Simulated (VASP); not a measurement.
# Geometry relaxation of MgSe (part 4 of 4)

The same run, continued: MgSe (slab, 8 atoms in the cell); Kohn-Sham DFT of a periodic cell, PBE, VASP PAW PBE potentials, recommended, no spin polarisation (VASP 6.6.1); cutoff 520 eV, 7×7×1 k-mesh, Gaussian smearing of 0.03 eV. 

Geometry of the input (Å; fractional positions):
```
3.8922  -0.0000  0.0000
-0.0000  3.8922  0.0000
0.0000  0.0000  13.2565
Mg 0.0000  0.0000  0.1886
Mg 0.5000  0.5000  0.3962
Mg 0.0000  0.0000  0.6038
Mg 0.5000  0.5000  0.8114
Se 0.5000  0.5000  0.1886
Se 0.0000  0.0000  0.3962
Se 0.5000  0.5000  0.6038
Se 0.0000  0.0000  0.8114
```

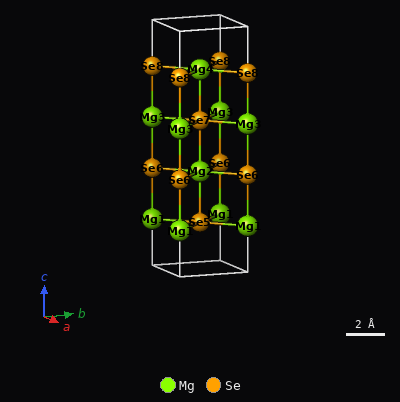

Figure 1. The structure as given in the input (ball-and-stick view of the cell of the calculation, seen slightly off an axis; atoms are numbered from 1 in the order of the input).

## KPOINTS
```
k-points
0
Gamma
  7 7 1
```

## POSCAR
```
MgSe
1.0
    3.8921703300      0.0000000000      0.0000000000
    0.0000000000      3.8921703300      0.0000000000
    0.0000000000      0.0000000000     13.2565400000
Mg Se
4 4
Direct
    0.0000000000      0.0000000000      0.1885861600
    0.5000000000      0.5000000000      0.3961953900
    0.0000000000      0.0000000000      0.6038046100
    0.5000000000      0.5000000000      0.8114138400
    0.5000000000      0.5000000000      0.1885861600
    0.0000000000      0.0000000000      0.3961953900
    0.5000000000      0.5000000000      0.6038046100
    0.0000000000      0.0000000000      0.8114138400
```

Run as:
```bash
cat potpaw_PBE.64/Mg/POTCAR potpaw_PBE.64/Se/POTCAR > POTCAR
mpirun -np 2 vasp_std > vasp.out
```

## Key numbers

```tsv
quantity	value
outcome	converged
electrons treated	32
free energy	−29.4078 eV
Fermi energy	1.650 eV
gap on the k-point mesh	2.09 eV
final volume	200.82 Å³
largest force (length of the vector) at the end	0.004 eV/Å
hardware	2 threads of Intel Xeon @ 2.50GHz (Skylake/Cascade Lake), 176 GiB of memory available, shared host
wall time	4.4 min (CPU time 7.6 min)
peak memory	0.29 GiB
```

Follow-up:

The output of the VASP run above holds a warning:

```
The minimum charge density times volume of the cell along the axis
of the dipole correction is larger 1E-1, which could mean that your
workfunction is not accurate as there is no field free region in
your cell. Please consider either increasing the size of your cell
along the dipole correction (vacuum dimension) or perhaps
increasing the precision of your calculation.
```

The vacuum is too thin. The density hasn't died away where the dipole correction puts its step in the potential, so the correction isn't reliable.

The run was repeated with 8 Å more vacuum around the slab, and nothing else changed.

The warning no longer appears.

|  | first run | second run |
| --- | --- | --- |
| gap on the k mesh (eV) | 2.09 | 2.18 |
| energy per atom, σ → 0 (eV) | -3.6760 | -3.6732 |

With the change the gap rises by 0.09 eV and the energy per atom rises by 0.0028 eV. As far as this setting goes, the second run's values are the better ones. The other settings are as before, and weren't tested.

Both runs used VASP 6.6.1, the later one in a build with local bug fixes that don't change this comparison. The second took 7.6 min on one core of an Intel Xeon 6975P-C, on a shared host.
